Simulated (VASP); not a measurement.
## Geometry relaxation, with input and output: Cd4TeO3 (part 3 of 4)

Cd4TeO3 (P1, 8 atoms in the cell); Kohn-Sham DFT of a periodic cell, PBE, VASP PAW PBE potentials, recommended, no spin polarisation (VASP 6.6.1); cutoff 520 eV, 6×6×6 k-mesh, Gaussian smearing of 0.15 eV. The structure was built on a prototype by a generator; it need not be a known phase.

Geometry of the input (Å; fractional positions):
```
-2.7785  2.7245  5.0097
2.8575  -2.9075  5.1548
2.7703  2.8992  -5.1110
Cd 0.1350  0.1624  0.5893
Cd 0.5280  0.5762  0.3907
Cd 0.4392  0.8721  0.0375
Cd 0.8913  0.4453  0.0188
Te 0.9713  0.9692  0.9533
O  0.5193  0.4799  0.9908
O  0.7599  0.2581  0.4884
O  0.2424  0.7459  0.4836
```

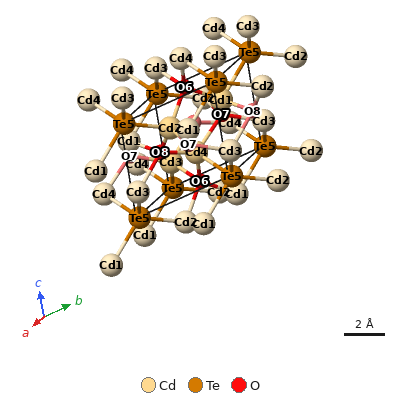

The structure as given in the input (ball-and-stick view of the cell of the calculation, set on other vectors, seen slightly off an axis; neighbours outside the cell are drawn fainter; atoms are numbered from 1 in the order of the input). An atom can appear more than once, as a periodic image.

### Parts of OUTCAR, continued
```
 -----------------------------------------------------------------------------------
      1.72180      1.60410     -1.49886        -1.080956      0.651427      0.579632
      1.26183      0.89624      3.61825        -1.294728      0.418641     -0.011829
      1.37560     -1.22999      6.50408        -0.840666      0.352815      0.266303
     -1.15183      1.18816      6.66425        -0.746094     -1.203034     -0.740816
      2.71157      2.59233      4.98979         1.083180      0.580641      0.353967
      2.67316      2.89220      0.01157         0.432035     -0.527001      0.274251
     -0.02098      2.73581      2.64184         0.803614     -0.703039     -0.787513
      2.79756     -0.10635      2.58789         1.643615      0.429551      0.066005
 -----------------------------------------------------------------------------------
    total drift:                                0.004472     -0.018567      0.006485

  FREE ENERGIE OF THE ION-ELECTRON SYSTEM (eV)
  ---------------------------------------------------
  free  energy   TOTEN  =       -26.4497961198 eV

  energy  without entropy=      -26.4475182590  energy(sigma->0) =      -26.44865719

--------------------------------------- Ionic step        2  -------------------------------------------

 number of electron      72.0000011 magnetization

------------------------ aborting loop because EDIFF is reached ----------------------------------------

  FORCE on cell =-STRESS in cart. coord.  units (eV):
  Direction    XX          YY          ZZ          XY          YZ          ZX
  --------------------------------------------------------------------------------------
  -------------------------------------------------------------------------------------
  Total       -3.5281036     -4.0111809     -2.7221433      0.1208149     -0.8714633     -0.0560434
  in kB      -33.0200414    -37.5412332    -25.4769409      1.1307248     -8.1561535     -0.5245180
  external PRESSURE =     -32.0127385 kB  Pullay stress =       0.0000000 kB

 VOLUME and BASIS-vectors are now :
 -----------------------------------------------------------------------------
  energy-cutoff  :      520.00
  volume of cell :      171.19
      direct lattice vectors                 reciprocal lattice vectors
    -2.838636258  2.978290335  5.211847949    -0.000827332  0.171281222  0.093541926
     2.878657699 -2.786019128  5.126838691     0.174102709 -0.002215754  0.096091333
     2.853009664  2.801566754 -5.104613617     0.174016026  0.172653983 -0.003884513

 POSITION                                       TOTAL-FORCE (eV/Angst)
 -----------------------------------------------------------------------------------
      1.71280      1.63367     -1.44250        -0.218151     -0.100454      0.145736
      1.21105      1.08255      3.71178         0.166863      0.426359     -0.236153
      1.32944     -0.99845      6.58259        -0.203026     -0.121471      0.238280
     -1.23122      1.40540      6.79364         0.270344     -0.243761      0.030489
      2.80580      2.89308      5.18335        -0.033034      0.359400      0.063348
      2.75514      2.95994      0.12191         0.129372     -0.462460      0.149502
      0.01869      2.87616      2.75126         0.010042      0.073152     -0.292992
      2.91960      0.02028      2.62284        -0.122410      0.069236     -0.098209
 -----------------------------------------------------------------------------------
    total drift:                                0.001940      0.013466     -0.007657

  FREE ENERGIE OF THE ION-ELECTRON SYSTEM (eV)
  ---------------------------------------------------
  free  energy   TOTEN  =       -26.9119896791 eV

  energy  without entropy=      -26.9095964677  energy(sigma->0) =      -26.91079307

--------------------------------------- Ionic step        3  -------------------------------------------

 number of electron      72.0000007 magnetization

------------------------ aborting loop because EDIFF is reached ----------------------------------------

  FORCE on cell =-STRESS in cart. coord.  units (eV):
  Direction    XX          YY          ZZ          XY          YZ          ZX
  --------------------------------------------------------------------------------------
  -------------------------------------------------------------------------------------
  Total       -2.4954270     -2.7037706     -1.8466016      0.2675438      0.2902102     -0.1872742
  in kB      -23.6709716    -25.6472652    -17.5163826      2.5378508      2.7528583     -1.7764348
  external PRESSURE =     -22.2782065 kB  Pullay stress =       0.0000000 kB

 VOLUME and BASIS-vectors are now :
 -----------------------------------------------------------------------------
  energy-cutoff  :      520.00
  volume of cell :      168.90
      direct lattice vectors                 reciprocal lattice vectors
    -2.825409792  2.922482534  5.167401836    -0.000762451  0.173032256  0.095243613
     2.874008186 -2.812729072  5.132986157     0.174715345 -0.001314256  0.096273399
     2.834809711  2.823044977 -5.106026780     0.174866211  0.173790929 -0.002676829

 POSITION                                       TOTAL-FORCE (eV/Angst)
 -----------------------------------------------------------------------------------
      1.71473      1.62725     -1.45480        -0.345234     -0.026090      0.190156
      1.22217      1.04159      3.69126        -0.039181      0.416538     -0.208465
      1.33956     -1.04933      6.56537        -0.321128     -0.031647      0.231358
     -1.21379      1.35748      6.76506         0.135754     -0.339602     -0.061113
      2.78512      2.82701      5.14083         0.159485      0.397924      0.103414
      2.73712      2.94504      0.09761         0.190580     -0.485200      0.176460
      0.01000      2.84520      2.72710         0.114434     -0.005673     -0.353354
      2.89283     -0.00752      2.61518         0.105290      0.073751     -0.078455
 -----------------------------------------------------------------------------------
    total drift:                               -0.010640      0.037337     -0.013499

  FREE ENERGIE OF THE ION-ELECTRON SYSTEM (eV)
  ---------------------------------------------------
  free  energy   TOTEN  =       -26.9369690435 eV

  energy  without entropy=      -26.9345599690  energy(sigma->0) =      -26.93576451

[... ionic steps 4 to 21 ...]

--------------------------------------- Ionic step       22  -------------------------------------------

 number of electron      72.0000012 magnetization

------------------------ aborting loop because EDIFF is reached ----------------------------------------

  FORCE on cell =-STRESS in cart. coord.  units (eV):
  Direction    XX          YY          ZZ          XY          YZ          ZX
  --------------------------------------------------------------------------------------
  -------------------------------------------------------------------------------------
  Total        0.0298428      0.0154566      0.0052750      0.0003391     -0.0562751      0.0371368
  in kB        0.2926127      0.1515534      0.0517224      0.0033247     -0.5517843      0.3641309
  external PRESSURE =       0.1652962 kB  Pullay stress =       0.0000000 kB

 VOLUME and BASIS-vectors are now :
 -----------------------------------------------------------------------------
  energy-cutoff  :      520.00
  volume of cell :      163.40
      direct lattice vectors                 reciprocal lattice vectors
    -2.820683170  2.838395620  5.123117039    -0.000198757  0.176704751  0.097183292
     2.831669441 -2.806813200  5.109314890     0.176743909 -0.000412273  0.097539986
     2.822908923  2.809852557 -5.103276639     0.176753504  0.176978979 -0.000736021

 POSITION                                       TOTAL-FORCE (eV/Angst)
 -----------------------------------------------------------------------------------
      1.63820      1.61313     -1.44625         0.004656     -0.006278     -0.028360
      1.16678      1.13880      3.62442         0.002740      0.018119      0.000828
      1.19075     -1.15523      6.64739        -0.028447     -0.014018      0.005831
      1.65437      3.99676      1.54523         0.031064     -0.029101      0.003533
      2.79497      2.79996      5.15244         0.016296      0.023113      0.003819
      2.81162      2.80082      0.03951         0.002906      0.001521      0.029665
      0.00389      2.81418      2.59915        -0.019626     -0.005638     -0.000253
      2.83331     -0.01459      2.58790        -0.009590      0.012282     -0.015063
 -----------------------------------------------------------------------------------
    total drift:                               -0.007343     -0.001985     -0.000204

  FREE ENERGIE OF THE ION-ELECTRON SYSTEM (eV)
  ---------------------------------------------------
  free  energy   TOTEN  =       -27.1579889586 eV

  energy  without entropy=      -27.1555366274  energy(sigma->0) =      -27.15676279

--------------------------------------- Ionic step       23  -------------------------------------------

 number of electron      72.0000014 magnetization

------------------------ aborting loop because EDIFF is reached ----------------------------------------

  FORCE on cell =-STRESS in cart. coord.  units (eV):
  Direction    XX          YY          ZZ          XY          YZ          ZX
  --------------------------------------------------------------------------------------
  -------------------------------------------------------------------------------------
  Total       -0.0121792     -0.0302857     -0.0140831      0.0047573      0.0078271     -0.0118664
  in kB       -0.1193559     -0.2967997     -0.1380146      0.0466220      0.0767053     -0.1162910
  external PRESSURE =      -0.1847234 kB  Pullay stress =       0.0000000 kB

 VOLUME and BASIS-vectors are now :
 -----------------------------------------------------------------------------
  energy-cutoff  :      520.00
  volume of cell :      163.49
      direct lattice vectors                 reciprocal lattice vectors
    -2.822966066  2.838002913  5.118440841    -0.000061500  0.176679925  0.097375014
     2.835460026 -2.815652643  5.110589037     0.176690877 -0.000172215  0.097545544
     2.820341544  2.813829321 -5.103708671     0.176867398  0.177017475 -0.000602810

 POSITION                                       TOTAL-FORCE (eV/Angst)
 -----------------------------------------------------------------------------------
      1.63807      1.61627     -1.45137        -0.014687     -0.014349     -0.018034
      1.16620      1.13865      3.62255         0.001046      0.024111      0.001317
      4.01117      1.64519      1.54137        -0.035720      0.013693      0.005400
      1.65110      3.99423      1.53858         0.030210     -0.029963      0.011407
      2.79721      2.79597      5.15370         0.036612      0.027931     -0.020046
      2.81271      2.79987      0.03709         0.002014     -0.004936      0.040662
     -0.00003      2.81480      2.59658        -0.013733     -0.021031     -0.003873
      2.83195     -0.01924      2.59018        -0.005741      0.004544     -0.016833
 -----------------------------------------------------------------------------------
    total drift:                               -0.004717      0.017302     -0.004652

  FREE ENERGIE OF THE ION-ELECTRON SYSTEM (eV)
  ---------------------------------------------------
  free  energy   TOTEN  =       -27.1584466688 eV

  energy  without entropy=      -27.1559952415  energy(sigma->0) =      -27.15722096

--------------------------------------- Ionic step       24  -------------------------------------------

 number of electron      72.0000012 magnetization

 Free energy of the ion-electron system (eV)
  ---------------------------------------------------
  ext. energy  EPLUGINS =         0.00000000
  ---------------------------------------------------
  free energy    TOTEN  =       -27.15901473 eV

  energy without entropy =      -27.15656081  energy(sigma->0) =      -27.15778777

 E-fermi :   1.3197     XC(G=0):  -9.6979

 val. band max:        1.1916823318   @ k =   0.0000   0.0000   0.0000
 cond. band min:       1.9133305452   @ k =   0.1667   0.0000  -0.0000
 fundamental gap:      0.7216482134
 Fermi energy:         1.3197135841

 k-point     1 :       0.0000    0.0000    0.0000
  band No.  band energies     occupation
      1     -15.5123      2.00000
      2     -15.2262      2.00000
      3     -15.1284      2.00000
      4      -9.1237      2.00000
      5      -6.3130      2.00000
      6      -6.1899      2.00000
      7      -6.1846      2.00000
      8      -6.0610      2.00000
      9      -6.0368      2.00000
     10      -6.0366      2.00000
     11      -6.0025      2.00000
     12      -5.7815      2.00000
     13      -5.7795      2.00000
     14      -5.7759      2.00000
     15      -5.7509      2.00000
     16      -5.6574      2.00000
     17      -5.6566      2.00000
     18      -5.5682      2.00000
     19      -5.5627      2.00000
     20      -5.5562      2.00000
     21      -5.5557      2.00000
     22      -5.2210      2.00000
     23      -5.2164      2.00000
     24      -5.0676      2.00000
     25      -2.1929      2.00000
     26      -2.1906      2.00000
     27      -2.0038      2.00000
     28      -1.0791      2.00000
     29      -1.0642      2.00000
     30      -1.0506      2.00000
     31      -0.6863      2.00000
     32      -0.3476      2.00000
     33      -0.3412      2.00000
     34       0.8057      2.00000
     35       1.1113      1.95061
     36       1.1165      1.94457
     37       1.1917      1.77260
     38       5.1157      0.00000
     39       5.7186      0.00000
     40       6.3448      0.00000
     41       6.3531      0.00000
     42       6.8328      0.00000
     43       6.9453      0.00000
```

(Continued in part 4 of 4.)

Run time: the PBE cell relaxation behind this (8 atoms in its input) took 13 min (wall time) on 8 MPI ranks of Intel Xeon Platinum 8559C (Emerald Rapids). The command was `mpirun -np 8 vasp_std > vasp.out`. The host was shared with other jobs, which can slow a run.

A closer look at the VASP input:

There is a warning in the output of the VASP run above:

```
You have a (more or less) 'small supercell' and for smaller cells
it is recommended to use the reciprocal-space projection scheme!
The real-space optimization is not efficient for small cells and it
is also less accurate ...
Therefore, set LREAL=.FALSE. in the INCAR file.
```

LREAL = Auto evaluates the projectors on a real-space grid. That approximation is meant to save time in large cells, and LREAL = .FALSE. avoids its error.

So the calculation was run again with this line in the INCAR, and nothing else changed:

```
LREAL = .FALSE.
```

The warning no longer appears.

|  | first run | second run |
| --- | --- | --- |
| energy per atom, σ → 0 (eV) | -3.3947 | -3.3947 |

Here the values hardly move, which could only be known by checking.

Both runs used VASP 6.6.1, the later one in a build with local bug fixes that don't change this comparison. The second took 142 min on one core of an Intel Xeon Platinum 8375C, on a shared host.
